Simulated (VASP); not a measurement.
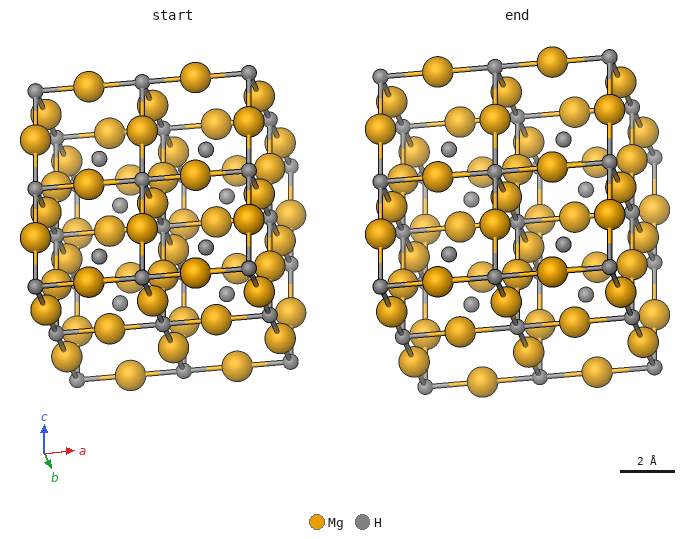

The structure of a crystal of Mg$_{3}$H$_{2}$ (a generated structure, set up in Pm-3m) before (left) and after (right) a relaxation, at one scale.

Style: ball-and-stick. Shown: the cell of the calculation, repeated 2 × 2 × 2 with one cell outlined, from a free direction.

The run lets cell and atoms move.

Theory: VASP, Kohn-Sham DFT of a periodic cell, PBE, VASP PAW PBE potentials, recommended.

Input
```
  PREC = Accurate
  ENCUT = 600
  EDIFF = 1E-6
  ISMEAR = 0
  SIGMA = 0.1
  LREAL = False
  LASPH = True
  NELM = 100
  ALGO = Normal
  ISIF = 3
  LWAVE = False
  LCHARG = False
  GGA = PE
  IBRION = 2
  NSW = 90
  EDIFFG = -0.04
```

Command:
```bash
cat potpaw_PBE.64/Mg/POTCAR potpaw_PBE.64/H/POTCAR > POTCAR
mpirun -np 1 vasp_std > vasp.out
```

Q: Summarise the run.

A: After 3 geometry steps the energy has fallen by 86.5 meV per atom. All forces vanish by symmetry, so only the cell relaxes. The pressure goes from 10.43 to −0.12 GPa. No atom moves by more than 0.005 Å relative to the cell. Cell: a = b = c 4.056 → 4.356 Å (+7.4 %). Volume +23.8 %. Some distances before and after: H–Mg 2.028 → 2.178 Å. The space group stays Pm-3m (No. 221). The volume changes by over a tenth within one run on a fixed set of plane waves, so the end point should be relaxed again from the new cell.

The PBE cell relaxation behind this (5 atoms in its input) needed 34 s on one MPI rank of Intel Xeon Platinum 8175M (Skylake/Cascade Lake). The host was shared, so the time is rough.

Refining the calculation:

The output of the VASP run above holds a warning:

```
Your highest band is occupied at some k-points! Unless you are
performing a calculation for an insulator or semiconductor, without
unoccupied bands, you have included TOO FEW BANDS!! Please increase
the parameter NBANDS in file INCAR to ensure that the highest band
is unoccupied at all k-points. It is always recommended to include
a few unoccupied bands to accelerate the convergence of
molecular-dynamics runs (even for insulators or semiconductors),
since the presence of unoccupied bands improves wavefunction
prediction and helps to suppress 'band-crossings'.
```

With 8 bands the highest one wasn't always empty. A run without an empty band can't tell whether further states should be occupied, and if they should, its results are off.

So the calculation was run again with this line in the INCAR, all else as before:

```
NBANDS = 14
```

The warning no longer appears.

|  | first run | second run |
| --- | --- | --- |
| relaxed length of the first cell vector (Å) | 4.356 | 4.356 |

Here the values hardly move, which could only be known by checking.

Both runs used VASP 6.6.1, the later one in a build with local bug fixes. The second took 31 s on one core of an Intel Xeon Platinum 8375C, on a shared host.
